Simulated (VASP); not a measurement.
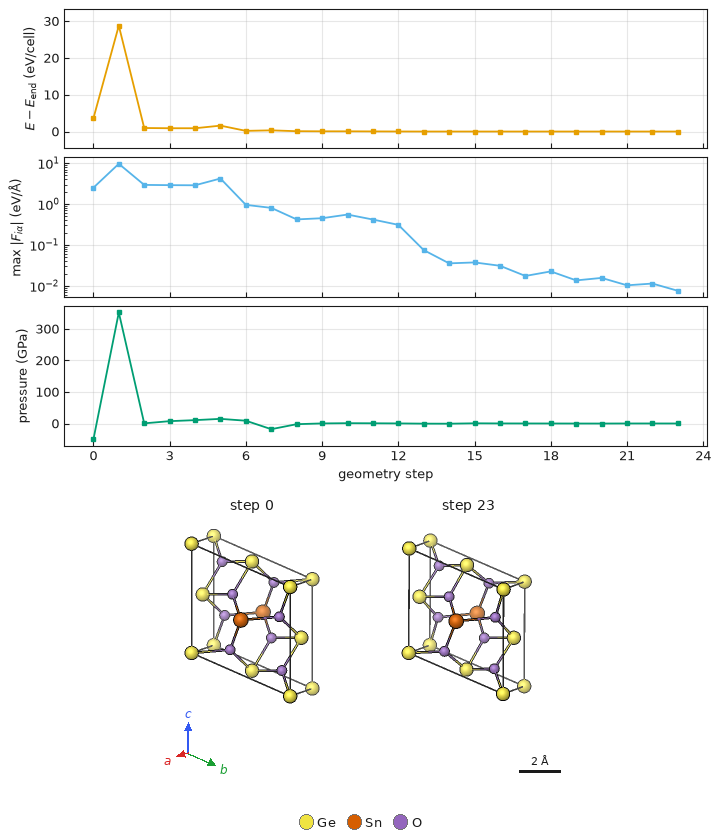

First and last geometry of a relaxation of crystalline SnGe₃O₈ (a generated structure, set up in C2/m), with the history of the run. A ball-and-stick model of the cell of the calculation, seen from a free direction.

The run lets cell and atoms move.

Level of theory: Kohn-Sham DFT of a periodic cell, LDA, VASP PAW LDA potentials, recommended in VASP 6.6.1.

Input file:
```
  PREC = Accurate
  ENCUT = 300
  EDIFF = 1E-6
  ISMEAR = 0
  SIGMA = 0.02
  LREAL = F
  LASPH = T
  NELM = 60
  ALGO = Fast
  ISIF = 3
  LWAVE = F
  LCHARG = F
  GGA = CA
  IBRION = 2
  NSW = 40
  EDIFFG = -0.01
  KPAR = 4
```

Run as
```bash
cat potpaw_LDA.64/Ge_d/POTCAR potpaw_LDA.64/Sn_d/POTCAR potpaw_LDA.64/O/POTCAR > POTCAR
mpirun -np 4 vasp_std > vasp.out
```

> Read the history and describe the run.

It converged. The energy falls by 3.571 eV per cell of the calculation in 23 geometry steps. The largest force component goes from 2.5 to 0.0076 eV/Å. The pressure goes from −50.66 to 0.04 GPa. The largest moves relative to the cell, 0.13 Å, are those of O atoms. Ge and Sn stay in place. The drawn cell changes as follows: a 4.465 → 4.284 Å (−4.1 %), b = c 5.383 → 5.149 Å (−4.3 %), α 112.1° → 111.6°, β 90.0° → 90.4°, γ 90.0° → 89.6°; the volume changes by −11.9 %. Some distances before and after: Ge–O 1.932 → 1.790 Å, Ge–O 1.939 → 1.814 Å, Ge–O 1.932 → 1.831 Å, Ge–O 1.939 → 1.884 Å. Among the angles between lasting bonds that change: Ge–O–Ge 129.2° → 135.7°, O–Ge–O 78.4° → 84.6°, O–Ge–O 101.6° → 95.4°. The space group stays C2/m (No. 12). At step 1 the optimiser overshot: the energy rose above the start, and later steps came back. The volume changes by over a tenth within one run on a fixed set of plane waves, so the end point should be relaxed again from the new cell.

Timing: the LDA cell relaxation behind this (12 atoms in its input) needed 5.6 min on 4 MPI ranks of Intel Xeon Platinum 8488C (Sapphire Rapids). The host was shared with other jobs, which can slow a run.

Refining the calculation:

There is a fault in the input of the VASP run above. ENCUT = 300 eV lies below the default cutoff (ENMAX) of the O potential. An incomplete basis shows most in the stress, where it acts as a false pressure (Pulay stress), and so also in a relaxed cell. The usual choice for stresses is about 1.3 times the largest ENMAX.

So the calculation was run again with this line in the INCAR, all else as before:

```
ENCUT = 520
```

|  | first run | second run |
| --- | --- | --- |
| relaxed volume per atom (Å³) | 8.80 | 9.85 |
| relaxed length of the first cell vector (Å) | 4.284 | 4.481 |
| relaxed length of the second cell vector (Å) | 5.149 | 5.346 |
| relaxed length of the third cell vector (Å) | 5.149 | 5.346 |
| gap on the k mesh (eV) | 2.95 | 1.48 |

With the change the gap falls by 1.47 eV and the relaxed volume per atom grows by 1.05 Å³ (12 %). As far as this setting goes, the second run's values are the better ones. The other settings and the input cell are as before, and weren't tested. The table's cell vectors are those of the input file, which needn't be the axes named or drawn above.

Both runs used VASP 6.6.1, the later one in a build with local bug fixes that don't change this comparison. The second took 66 min on one core of an Intel Xeon Platinum 8375C, on a shared host.
